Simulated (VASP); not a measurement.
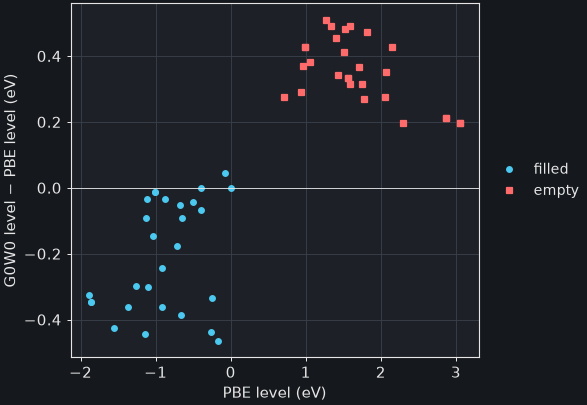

Change of each level from PBE to G0W0 against its PBE energy, both sets counted from their own valence top.

System: MoTe$_{2}$, space group P6_3/mmc, 6 atoms in the cell; a = 3.496 Å, c = 13.695 Å (hexagonal axes). Starting point: PBE, VASP PAW PBE potentials, release 64 (Te_GW, Mo_sv_GW), no spin polarisation, no spin-orbit coupling, 6×6×1 k mesh, 500 eV cutoff, Gaussian smearing of 0.01 eV (VASP 6.6.1). Many-body step: G0W0 with GW iterations 1, cutoff of the response function 150 eV, frequency points 48 and empty bands 561.

What does G0W0 do to the gap?

Over the k points that were corrected, the smallest gap goes from 0.71 eV in PBE (Γ to (0.17, 0.17, 0.00)) to 0.98 eV in G0W0 (Γ to (0.17, 0.17, 0.00)), a change of +0.27 eV (+39 %).

Is the correction a rigid shift of the empty levels?

Counted from the valence top, the lowest empty level moves by +0.29 eV at K, +0.27 eV at (0.17, 0.17, 0.00) and +0.21 eV at Γ; over the 7 points that were corrected the shifts run from +0.21 to +0.51 eV: a spread of 0.30 eV on a mean of 0.33 eV, so one scissor shift doesn't describe this level. The top filled level also moves against the valence top, by −0.33 eV at M.

What are the quasiparticle weights at the band edges?

The quasiparticle weight (renormalisation factor) lies between 0.72 and 0.78 for the top filled and first empty levels.

| k point | PBE direct gap (eV) | G0W0 direct gap (eV) |
| --- | --- | --- |
| K | 1.02 | 1.27 |
| (0.17, 0.17, 0.00) | 1.39 | 1.71 |
| Γ | 2.87 | 3.08 |

The k mesh is coarse (spacing up to 0.46 Å⁻¹), so the values aren't converged. Bands, screening cutoff and mesh are small and nothing is extrapolated, so the quasiparticle values aren't converged. An odd mesh through Γ misses points on the zone boundary, where band edges often lie. Spin-orbit coupling is left out, which matters for Te and Mo. The cell was derived from a database entry in an earlier step, so it needn't be the measured one.

Run time: the VASP run behind this (6 atoms in its input) took 23 min (wall time) on 4 MPI ranks of Intel Xeon Platinum 8259CL (Skylake/Cascade Lake). Command: `mpirun -np 4 vasp_std > vasp.out`. The host was shared with other jobs, which can slow a run.

A closer look at the VASP input:

There is a warning in the output of the VASP run above:

```
Automatic setting of frequency mesh for GW failed. Frequency mesh
properly not suitable for determining QP energies. Consider
increasing number of kpoints.
```

The frequency grid, with NOMEGA = 48 and OMEGAMAX left to VASP, is too coarse for a Kohn–Sham gap of 0.71 eV. By default VASP stretches the grid to reach the deepest valence level, and Mo_sv_GW holds deep semicore states, so few points are left for the transitions near the gap. The warning speaks of k-points, but it appears when OMEGAMAX/NOMEGA is more than about half the Kohn–Sham gap, and a denser frequency grid ends it on the same k mesh.

So the calculation was run again with these lines in the INCAR, and nothing else changed:

```
NOMEGA = 96
OMEGAMAX = 30
```

The warning no longer appears. A third run, with NOMEGA = 192, tests whether that is enough.

|  | first run | second run | third run |
| --- | --- | --- | --- |
| quasiparticle gap (eV) | 0.98 | 0.88 | 0.86 |
| least direct quasiparticle gap (eV) | 1.27 | 1.16 | 1.15 |

The coarse grid made the gap 0.10 eV wider than the second run's. Refining further moves it by only 0.02 eV, so about 0.86 eV is the value to keep from these settings. The k mesh, the bands and the response cutoff are unchanged, so this says nothing about their convergence.

All runs used VASP 6.6.1, the later ones in a build with local bug fixes that don't change this comparison. The second took 71 min on one core of an Intel Xeon 6975P-C, on a shared host.
